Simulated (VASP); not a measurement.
Ta: geometry relaxation (part 2 of 2)

Ta (Im-3m, 1 atom in the cell); Kohn-Sham DFT of a periodic cell, PBE, VASP PAW PBE potentials, recommended, no spin polarisation (VASP 6.6.1); cutoff 200 eV, 18×18×18 k-mesh, Gaussian smearing of 0.1 eV. The structure derives from an entry of the Crystallography Open Database.

Geometry of the input (Å; fractional positions):
```
-1.6513  1.6513  1.6513
1.6513  -1.6513  1.6513
1.6513  1.6513  -1.6513
Ta 0.0000  0.0000  0.0000
```

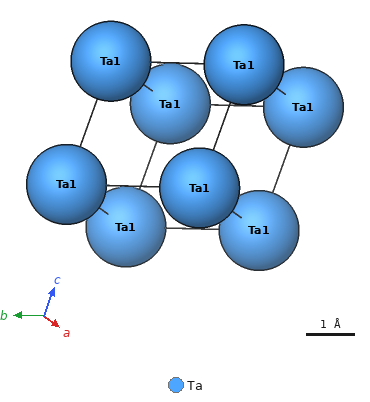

*The geometry at step 1, counting from 0 (spheres-only view of the cell of the calculation, seen at an oblique angle; atoms are numbered from 1 in the order of the input).*

**Parts of OUTCAR, continued**
```
 Free energy of the ion-electron system (eV)
  ---------------------------------------------------
  ext. energy  EPLUGINS =         0.00000000
  ---------------------------------------------------
  free energy    TOTEN  =       -11.81324504 eV

  energy without entropy =      -11.80718586  energy(sigma->0) =      -11.81021545

------------------------ aborting loop because EDIFF is reached ----------------------------------------

  FORCE on cell =-STRESS in cart. coord.  units (eV):
  Direction    XX          YY          ZZ          XY          YZ          ZX
  --------------------------------------------------------------------------------------
  -------------------------------------------------------------------------------------
  Total       -0.1193747     -0.1193747     -0.1193747      0.0000000      0.0000000      0.0000000
  in kB      -10.6194145    -10.6194145    -10.6194145      0.0000000      0.0000000      0.0000000
  external PRESSURE =     -10.6194145 kB  Pullay stress =       0.0000000 kB

 VOLUME and BASIS-vectors are now :
 -----------------------------------------------------------------------------
  energy-cutoff  :      200.00
  volume of cell :       18.01
      direct lattice vectors                 reciprocal lattice vectors
    -1.651280000  1.651280000  1.651280000     0.000000000  0.302795407  0.302795407
     1.651280000 -1.651280000  1.651280000     0.302795407  0.000000000  0.302795407
     1.651280000  1.651280000 -1.651280000     0.302795407  0.302795407  0.000000000

 POSITION                                       TOTAL-FORCE (eV/Angst)
 -----------------------------------------------------------------------------------
      0.00000      0.00000      0.00000        -0.000000      0.000000     -0.000000
 -----------------------------------------------------------------------------------
    total drift:                               -0.000000     -0.000000     -0.000000

  FREE ENERGIE OF THE ION-ELECTRON SYSTEM (eV)
  ---------------------------------------------------
  free  energy   TOTEN  =       -11.8132450423 eV

  energy  without entropy=      -11.8071858621  energy(sigma->0) =      -11.81021545

--------------------------------------- Ionic step        2  -------------------------------------------

 number of electron      11.0000025 magnetization

------------------------ aborting loop because EDIFF is reached ----------------------------------------

  FORCE on cell =-STRESS in cart. coord.  units (eV):
  Direction    XX          YY          ZZ          XY          YZ          ZX
  --------------------------------------------------------------------------------------
  -------------------------------------------------------------------------------------
  Total        0.3384073      0.3384073      0.3384073      0.0000000      0.0000000      0.0000000
  in kB       30.6304329     30.6304329     30.6304329      0.0000000      0.0000000      0.0000000
  external PRESSURE =      30.6304329 kB  Pullay stress =       0.0000000 kB

 VOLUME and BASIS-vectors are now :
 -----------------------------------------------------------------------------
  energy-cutoff  :      200.00
  volume of cell :       17.70
      direct lattice vectors                 reciprocal lattice vectors
    -1.641770360  1.641770360  1.641770360     0.000000000  0.304549291  0.304549291
     1.641770360 -1.641770360  1.641770360     0.304549291  0.000000000  0.304549291
     1.641770360  1.641770360 -1.641770360     0.304549291  0.304549291  0.000000000

 POSITION                                       TOTAL-FORCE (eV/Angst)
 -----------------------------------------------------------------------------------
      1.64177      1.64177      1.64177        -0.000000     -0.000000      0.000000
 -----------------------------------------------------------------------------------
    total drift:                               -0.000000      0.000000     -0.000000

  FREE ENERGIE OF THE ION-ELECTRON SYSTEM (eV)
  ---------------------------------------------------
  free  energy   TOTEN  =       -11.8113686239 eV

  energy  without entropy=      -11.8053539761  energy(sigma->0) =      -11.80836130

--------------------------------------- Ionic step        3  -------------------------------------------

 number of electron      11.0000022 magnetization

 Free energy of the ion-electron system (eV)
  ---------------------------------------------------
  ext. energy  EPLUGINS =         0.00000000
  ---------------------------------------------------
  free energy    TOTEN  =       -11.81351933 eV

  energy without entropy =      -11.80746612  energy(sigma->0) =      -11.81049272

 E-fermi :   5.5473     XC(G=0): -12.6453

 val. band max:        5.5384262945   @ k =   0.3333   0.0000   0.0000
 cond. band min:       5.5576497715   @ k =   0.1111   0.0556   0.0556
 fundamental gap:      0.0192234770
 Fermi energy:         5.5472605513

 k-point     1 :       0.0000    0.0000    0.0000
  band No.  band energies     occupation
      1     -27.5331      2.00000
      2     -27.5331      2.00000
      3     -27.5331      2.00000
      4      -2.4111      2.00000
      5       6.2532      0.00000
      6       6.2532      0.00000
      7       6.2532      0.00000
      8       9.5515      0.00000
      9       9.5515      0.00000

 k-point     2 :       0.0556    0.0000    0.0000
  band No.  band energies     occupation
      1     -27.5723      2.00000
      2     -27.5451      2.00000
      3     -27.5334      2.00000
      4      -2.2717      2.00000
      5       6.1625      0.00000
      6       6.2456      0.00000
      7       6.3949      0.00000
      8       9.4064      0.00000
      9       9.5565      0.00000

 k-point     3 :       0.1111    0.0000    0.0000
  band No.  band energies     occupation
      1     -27.6841      2.00000
      2     -27.5796      2.00000
      3     -27.5341      2.00000
      4      -1.8681      2.00000
      5       5.9161      0.00000
      6       6.1360      0.00000
      7       6.8268      0.00000
      8       9.0950      0.00000
      9       9.5751      0.00000

 k-point     4 :       0.1667    0.0000    0.0000
  band No.  band energies     occupation
      1     -27.8514      2.00000
      2     -27.6319      2.00000
      3     -27.5352      2.00000
      4      -1.2462      2.00000
      5       5.5693      0.75578
      6       5.8910      0.00000
      7       7.4827      0.00000
      8       8.8770      0.00000
      9       9.6228      0.00000

 k-point     5 :       0.2222    0.0000    0.0000
  band No.  band energies     occupation
      1     -28.0510      2.00000
      2     -27.6953      2.00000
      3     -27.5365      2.00000
      4      -0.4919      2.00000
      5       5.1874      2.00000
      6       5.5771      0.67340
      7       8.3738      0.00000
      8       8.9085      0.00000
      9       9.7020      0.00000

 [... the levels of 18 k-points are left out ...]

 k-point    24 :       0.3889    0.1111    0.0000
  band No.  band energies     occupation
      1     -28.6501      2.00000
      2     -27.9498      2.00000
      3     -27.5939      2.00000
      4       1.5273      2.00000
      5       4.1061      2.00000
      6       6.2035      0.00000
      7       9.3209      0.00000
      8      10.6340      0.00000
      9      13.4933      0.00000

 [... further k-points ...]

------------------------ aborting loop because EDIFF is reached ----------------------------------------

  FORCE on cell =-STRESS in cart. coord.  units (eV):
  Direction    XX          YY          ZZ          XY          YZ          ZX
  --------------------------------------------------------------------------------------
  -------------------------------------------------------------------------------------
  Total        0.0003590      0.0003590      0.0003590      0.0000000      0.0000000     -0.0000000
  in kB        0.0320842      0.0320842      0.0320842      0.0000000      0.0000000     -0.0000000
  external PRESSURE =       0.0320842 kB  Pullay stress =       0.0000000 kB

 VOLUME and BASIS-vectors are now :
 -----------------------------------------------------------------------------
  energy-cutoff  :      200.00
  volume of cell :       17.93
      direct lattice vectors                 reciprocal lattice vectors
    -1.648778266  1.648778266  1.648778266     0.000000000  0.303254846  0.303254846
     1.648778266 -1.648778266  1.648778266     0.303254846  0.000000000  0.303254846
     1.648778266  1.648778266 -1.648778266     0.303254846  0.303254846  0.000000000

 POSITION                                       TOTAL-FORCE (eV/Angst)
 -----------------------------------------------------------------------------------
      0.00000      0.00000      0.00000        -0.000000      0.000000     -0.000000
 -----------------------------------------------------------------------------------
    total drift:                               -0.000000     -0.000000     -0.000000

  FREE ENERGIE OF THE ION-ELECTRON SYSTEM (eV)
  ---------------------------------------------------
  free  energy   TOTEN  =       -11.8135193267 eV

  energy  without entropy=      -11.8074661203  energy(sigma->0) =      -11.81049272

 reached required accuracy - stopping structural energy minimisation
```

**CONTCAR**
```
Ta
   1.00000000000000
    -1.6487782663334247    1.6487782663334247    1.6487782663334247
     1.6487782663334247   -1.6487782663334247    1.6487782663334247
     1.6487782663334247    1.6487782663334247   -1.6487782663334247
  Ta
     1
Direct
     0.0000000000000000    0.0000000000000000    0.0000000000000000

  0.00000000E+00  0.00000000E+00  0.00000000E+00
```

**Trajectory as extended XYZ (Å, eV, eV/Å), 3 frames, from step=0 to step=2**
```
1
Lattice="-1.6513 1.6513 1.6513 1.6513 -1.6513 1.6513 1.6513 1.6513 -1.6513" Properties=species:S:1:pos:R:3:forces:R:3 step=0 energy=-11.81325
Ta    0.0000    0.0000    0.0000    0.0000   0.0000   0.0000
1
Lattice="-1.6418 1.6418 1.6418 1.6418 -1.6418 1.6418 1.6418 1.6418 -1.6418" Properties=species:S:1:pos:R:3:forces:R:3 step=1 energy=-11.81137
Ta    1.6418    1.6418    1.6418    0.0000   0.0000   0.0000
1
Lattice="-1.6488 1.6488 1.6488 1.6488 -1.6488 1.6488 1.6488 1.6488 -1.6488" Properties=species:S:1:pos:R:3:forces:R:3 step=2 energy=-11.81352
Ta    0.0000    0.0000    0.0000    0.0000   0.0000   0.0000
```

**Results in brief**

| quantity | value |
| --- | --- |
| outcome | converged |
| space group (tolerance 0.01 Å) | Im-3m (229) |
| electrons treated | 11 |
| free energy | −11.8135 eV |
| Fermi energy | 5.547 eV |
| gap on the k-point mesh | none (metallic) |
| pressure | 0.00 GPa |
| final volume | 17.93 Å³ |
| largest force (length of the vector) at the end | under 0.001 eV/Å |
| final cell | a = 2.856 Å, b = 2.856 Å, c = 2.856 Å, α = 109.47°, β = 109.47°, γ = 109.47° |
| wall time | 5.7 s |
| peak memory | 0.12 GiB |

**Remarks**

Spin–orbit coupling is left out, which matters for Ta.

Hardware used: one MPI rank of Intel Xeon 6975P-C (Granite Rapids). The host was shared with other jobs.

Follow-up:

There is a fault in the input of the VASP run above. ENCUT = 200 eV lies below the default cutoff (ENMAX) of the Ta_pv potential. An incomplete basis shows most in the stress, where it acts as a false pressure (Pulay stress), and so also in a relaxed cell. The usual choice for stresses is about 1.3 times the largest ENMAX.

So the calculation was run again with this line in the INCAR, and nothing else changed:

```
ENCUT = 300
```

|  | first run | second run |
| --- | --- | --- |
| relaxed volume per atom (Å³) | 17.93 | 18.23 |
| relaxed length of the first cell vector (Å) | 2.856 | 2.872 |

With the change the relaxed volume per atom grows by 0.30 Å³ (1.7 %). As far as this setting goes, the second run's values are the better ones. The other settings and the input cell are as before, and weren't tested.

Both runs used VASP 6.6.1, the later one in a build with local bug fixes that don't change this comparison. The second took 13 s on one core of an Intel Xeon 6975P-C, on a shared host.

Launch command:

```sh
cat potpaw_PBE.64/Ta_pv/POTCAR > POTCAR
mpirun -np 1 vasp_std > vasp.out
```
